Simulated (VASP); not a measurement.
**Run report: MgO₂, geometry relaxation (part 4 of 4)**

MgO₂ (I4/mcm, 6 atoms in the cell); Kohn-Sham DFT of a periodic cell, LDA, VASP PAW LDA potentials, recommended, no spin polarisation (VASP 6.6.1); cutoff 350 eV, 6×6×6 k-mesh, Gaussian smearing of 0.02 eV. The structure was built on a prototype by a generator; it need not be a known phase.

Geometry of the input (Å; fractional positions):
```
-1.9997  1.9997  2.3729
1.9997  -1.9997  2.3729
1.9997  1.9997  -2.3729
Mg 0.2500  0.2500  0.0000
Mg 0.7500  0.7500  0.0000
O  0.1151  0.6151  0.7302
O  0.6151  0.8849  0.5000
O  0.8849  0.3849  0.2698
O  0.3849  0.1151  0.5000
```

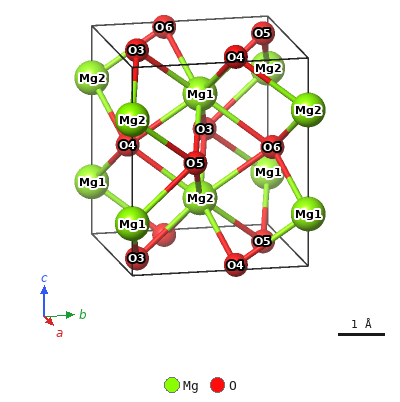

**Figure 1.** The input geometry (ball-and-stick view of the cell 2 times as large as that of the calculation, set on its symmetry axes, seen slightly off an axis; atoms are numbered from 1 in the order of the input). An atom can appear more than once, as a periodic image.

Summary:

```tsv
quantity	value
outcome	converged
space group (tolerance 0.01 Å)	I4/mcm (140)
electrons treated	28
free energy	−33.1701 eV
gap on the k-point mesh	4.01 eV
pressure	103.99 GPa
final volume	34.79 Å³
largest force (length of the vector) at the end	under 0.001 eV/Å
final cell	a = 3.581 Å, b = 3.581 Å, c = 3.581 Å, α = 113.87°, β = 113.87°, γ = 101.00°
hardware	4 threads of Intel Xeon (Granite Rapids), 64 GiB of memory available, shared host
wall time	12 s (CPU time 48 s)
peak memory	0.13 GiB
```

Remarks:

The cell was relaxed to the target pressure of the input; what is minimised is then the enthalpy E + pV. The volume changed by more than 5 % on the plane waves of the start, so the result carries a basis error; a second relaxation from the end is advised.

Checking the settings:

A setting needs another look in the VASP run above. ENCUT = 350 eV lies below the default cutoff (ENMAX) of the O potential. An incomplete basis shows most in the stress, where it acts as a false pressure (Pulay stress), and so also in a relaxed cell. The usual choice for stresses is about 1.3 times the largest ENMAX.

The run was repeated with this line in the INCAR, and nothing else changed:

```
ENCUT = 520
```

|  | first run | second run |
| --- | --- | --- |
| relaxed volume per atom (Å³) | 5.80 | 6.00 |
| relaxed length of the first cell vector (Å) | 3.581 | 3.625 |
| gap on the k mesh (eV) | 4.01 | 3.85 |

With the change the relaxed volume per atom grows by 0.20 Å³ (3.4 %) and the gap falls by 0.16 eV. As far as this setting goes, the second run's values are the better ones. The other settings and the input cell are as before, and weren't tested.

Both runs used VASP 6.6.1, the later one in a build with local bug fixes that don't change this comparison. The second took 70 s on one core of an Intel Xeon 6975P-C, on a shared host.

Command line:

```sh
cat potpaw_LDA.64/Mg/POTCAR potpaw_LDA.64/O/POTCAR > POTCAR
mpirun -np 4 vasp_std > vasp.out
```
